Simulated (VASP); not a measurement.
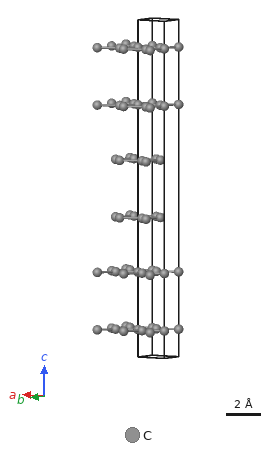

Solid C (set up in R-3m), before the relaxation. A ball-and-stick model of the conventional cell (3 times the calculation's cell), repeated 2 × 2 × 1 with one cell outlined, seen from a free direction. Lengths and directions refer to the drawn axes.

The run lets cell and atoms move.

The calculation used VASP, Kohn-Sham DFT of a periodic cell, LDA, VASP PAW LDA potentials, recommended.

Input file:
```
SYSTEM = C
  PREC = Accurate
  ENCUT = 350
  EDIFF = 1E-7
  ISMEAR = 0
  SIGMA = 0.02
  LREAL = .FALSE.
  LASPH = .TRUE.
  NELM = 80
  ALGO = Fast
  ISIF = 3
  LWAVE = .FALSE.
  LCHARG = .FALSE.
  IBRION = 2
  NSW = 80
  EDIFFG = -0.002
```

Launched with:
```bash
cat potpaw_LDA.64/C/POTCAR > POTCAR
mpirun -np 1 vasp_std > vasp.out
```

The structure:
```
CELL_PARAMETERS angstrom
1.22125 0.70509 6.65793
-1.22125 0.70509 6.65793
0.00000 -1.41017 6.65793
ATOMIC_POSITIONS crystal
C 0.91851 0.91851 0.91851
C 0.25180 0.25180 0.25180
C 0.74820 0.74820 0.74820
C 0.08149 0.08149 0.08149
```

**Where does the relaxation end?**

The atoms keep their places relative to the cell (all moves are under 0.005 Å). Cell: a = b 2.442 → 2.438 Å (−0.2 %), c 19.974 → 18.772 Å (−6.0 %). Volume −6.3 %. The space group stays R-3m (No. 166). Over 28 geometry steps the energy falls by 49.2 meV per cell of the calculation. Largest force component: 0.0038 eV/Å at the start, 0.00075 eV/Å at the end. The pressure goes from −4.41 to −0.01 GPa. It ran on 1 thread of Intel(R) Xeon(R) 6975P-C (Granite Rapids) (shared host).

History of the run:

```tsv
step	E − E(0), meV/atom	largest force component, eV/Å	pressure, GPa	volume, Å³/atom
0	0.00	0.0038	-4.41	8.600
1	-3.85	0.0030	4.04	8.308
2	-4.04	0.0032	2.49	8.359
3	-7.33	0.0025	1.87	8.288
4	-12.23	0.0056	0.37	8.075
5	-12.28	0.0067	0.20	8.049
6	-12.28	0.0065	0.25	8.056
7	-12.28	0.0040	-0.11	8.066
8	-12.29	0.0051	0.03	8.062
9	-12.29	0.0042	0.00	8.061
10	-12.29	0.0034	-0.07	8.059
11	-12.29	0.0039	-0.01	8.057
12	-12.29	0.0041	0.03	8.055
13	-12.29	0.0040	0.03	8.055
14	-12.29	0.0039	0.01	8.056
15	-12.29	0.0040	0.01	8.056
16	-12.29	0.0040	0.01	8.056
17	-12.29	0.0040	0.02	8.055
18	-12.29	0.0030	0.01	8.055
19	-12.29	0.0043	-0.01	8.055
20	-12.29	0.0041	0.00	8.054
21	-12.29	0.0030	0.04	8.053
22	-12.29	0.0010	0.11	8.052
23	-12.29	0.0020	0.07	8.053
24	-12.29	0.0019	0.06	8.053
25	-12.29	0.0012	0.05	8.053
26	-12.29	0.0018	0.03	8.053
27	-12.29	0.0011	0.02	8.054
28	-12.29	0.0008	-0.01	8.055
```

After the run, drawn alike:

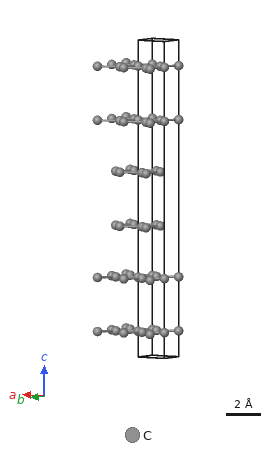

Time and hardware: the LDA cell relaxation behind this (4 atoms in its input) took 8.2 min of wall time on one MPI rank of Intel Xeon 6975P-C (Granite Rapids). The machine was shared with other jobs.

Follow-up:

A setting needs another look in the VASP run above. ENCUT = 350 eV lies below the default cutoff (ENMAX) of the C potential. An incomplete basis shows most in the stress, where it acts as a false pressure (Pulay stress), and so also in a relaxed cell. The usual choice for stresses is about 1.3 times the largest ENMAX.

So the calculation was run again with this line in the INCAR, and nothing else changed:

```
ENCUT = 520
```

|  | first run | second run |
| --- | --- | --- |
| relaxed volume per atom (Å³) | 8.05 | 8.77 |
| relaxed length of the first cell vector (Å) | 6.414 | 6.907 |
| gap on the k mesh (eV) | 0.48 | 0.31 |

With the change the relaxed volume per atom grows by 0.72 Å³ (8.9 %) and the gap falls by 0.17 eV. As far as this setting goes, the second run's values are the better ones. The other settings and the input cell are as before, and weren't tested. The table's cell vectors are those of the input file, which needn't be the axes named or drawn above.

Both runs used VASP 6.6.1, the later one in a build with local bug fixes that don't change this comparison. The second took 19 min on one core of an Intel Xeon 6975P-C, on a shared host.
